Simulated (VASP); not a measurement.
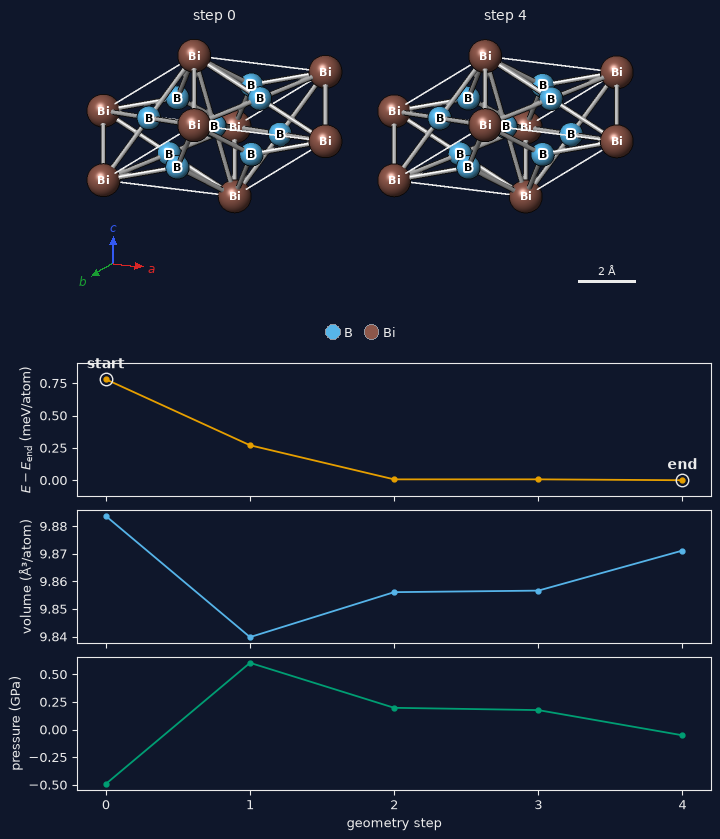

First and last geometry of a relaxation of solid BiB5 (a generated structure, set up in P6/mmm), with the history of the run. The picture is a ball-and-stick view of the cell of the calculation, seen from a free direction.

The run lets cell and atoms move.

Level of theory: Kohn-Sham DFT of a periodic cell, PBE, VASP PAW PBE potentials, recommended in VASP.

Input
```
SYSTEM = BiB5
PREC     = Accurate       ! precision mode
ENCUT    = 600            ! plane-wave cutoff, eV
EDIFF    = 1E-6           ! SCF threshold, eV
ISMEAR   = 0              ! smearing method
SIGMA    = 0.1            ! smearing width, eV
LREAL    = .FALSE.        ! projectors in reciprocal space
LASPH    = .TRUE.         ! aspherical terms in the spheres
NELM     = 100            ! most SCF steps
ALGO     = Normal         ! electronic algorithm
ISIF     = 3              ! what is computed and relaxed
LWAVE    = .FALSE.        ! write WAVECAR
LCHARG   = .FALSE.        ! write CHGCAR
GGA      = PE             ! functional
IBRION   = 2              ! ionic algorithm
NSW      = 100            ! ionic steps
EDIFFG   = -0.01          ! ionic threshold
```

Command:
```bash
cat potpaw_PBE.64/B/POTCAR potpaw_PBE.64/Bi_d/POTCAR > POTCAR
mpirun -np 1 vasp_std > vasp.out
```

> Read the history and describe the run.

It converged. After 4 geometry steps the energy has fallen by 0.8 meV per atom. All forces vanish by symmetry, so only the cell relaxes. Pressure: −0.49 GPa at the start and −0.05 GPa at the end. The atoms keep their places relative to the cell (all moves are under 0.005 Å). The drawn cell changes as follows: a = b 4.795 → 4.807 Å (+0.2 %), c 2.978 → 2.960 Å (−0.6 %); the volume changes by −0.1 %. Some distances before and after: Bi–Bi 2.978 → 2.960 Å, B–Bi 2.769 → 2.775 Å. The space group stays P6/mmm (No. 191). It ran on 1 thread of Intel(R) Xeon(R) Platinum 8488C (Sapphire Rapids) (shared host).

```json
{"step": "0", "E − E(0), meV/atom": "0.00", "pressure, GPa": "-0.49", "volume, Å³/atom": "9.884"}
{"step": "1", "E − E(0), meV/atom": "-0.51", "pressure, GPa": "0.60", "volume, Å³/atom": "9.840"}
{"step": "2", "E − E(0), meV/atom": "-0.77", "pressure, GPa": "0.20", "volume, Å³/atom": "9.856"}
{"step": "3", "E − E(0), meV/atom": "-0.77", "pressure, GPa": "0.18", "volume, Å³/atom": "9.857"}
{"step": "4", "E − E(0), meV/atom": "-0.78", "pressure, GPa": "-0.05", "volume, Å³/atom": "9.871"}
```

The PBE cell relaxation behind this (6 atoms in its input) took 3.7 min (wall time) on one MPI rank of Intel Xeon Platinum 8488C (Sapphire Rapids). The machine was shared with other jobs, which can slow a run.

Follow-up:

The output of the VASP run above holds a warning:

```
Your highest band is occupied at some k-points! Unless you are
performing a calculation for an insulator or semiconductor, without
unoccupied bands, you have included TOO FEW BANDS!! Please increase
the parameter NBANDS in file INCAR to ensure that the highest band
is unoccupied at all k-points. It is always recommended to include
a few unoccupied bands to accelerate the convergence of
molecular-dynamics runs (even for insulators or semiconductors),
since the presence of unoccupied bands improves wavefunction
prediction and helps to suppress 'band-crossings'.
```

With 19 bands the highest one wasn't always empty. A run without an empty band can't tell whether further states should be occupied, and if they should, its results are off.

So the calculation was run again with this line in the INCAR, and nothing else changed:

```
NBANDS = 27
```

The warning no longer appears.

|  | first run | second run |
| --- | --- | --- |
| relaxed volume per atom (Å³) | 9.87 | 9.87 |
| relaxed length of the first cell vector (Å) | 4.807 | 4.807 |
| relaxed length of the third cell vector (Å) | 2.960 | 2.960 |

Here the values hardly move, which could only be known by checking. The table's cell vectors are those of the input file, which needn't be the axes named or drawn above.

Both runs used VASP 6.6.1, the later one in a build with local bug fixes. The second took 206 s on one core of an Intel Xeon 6975P-C, on a shared host.
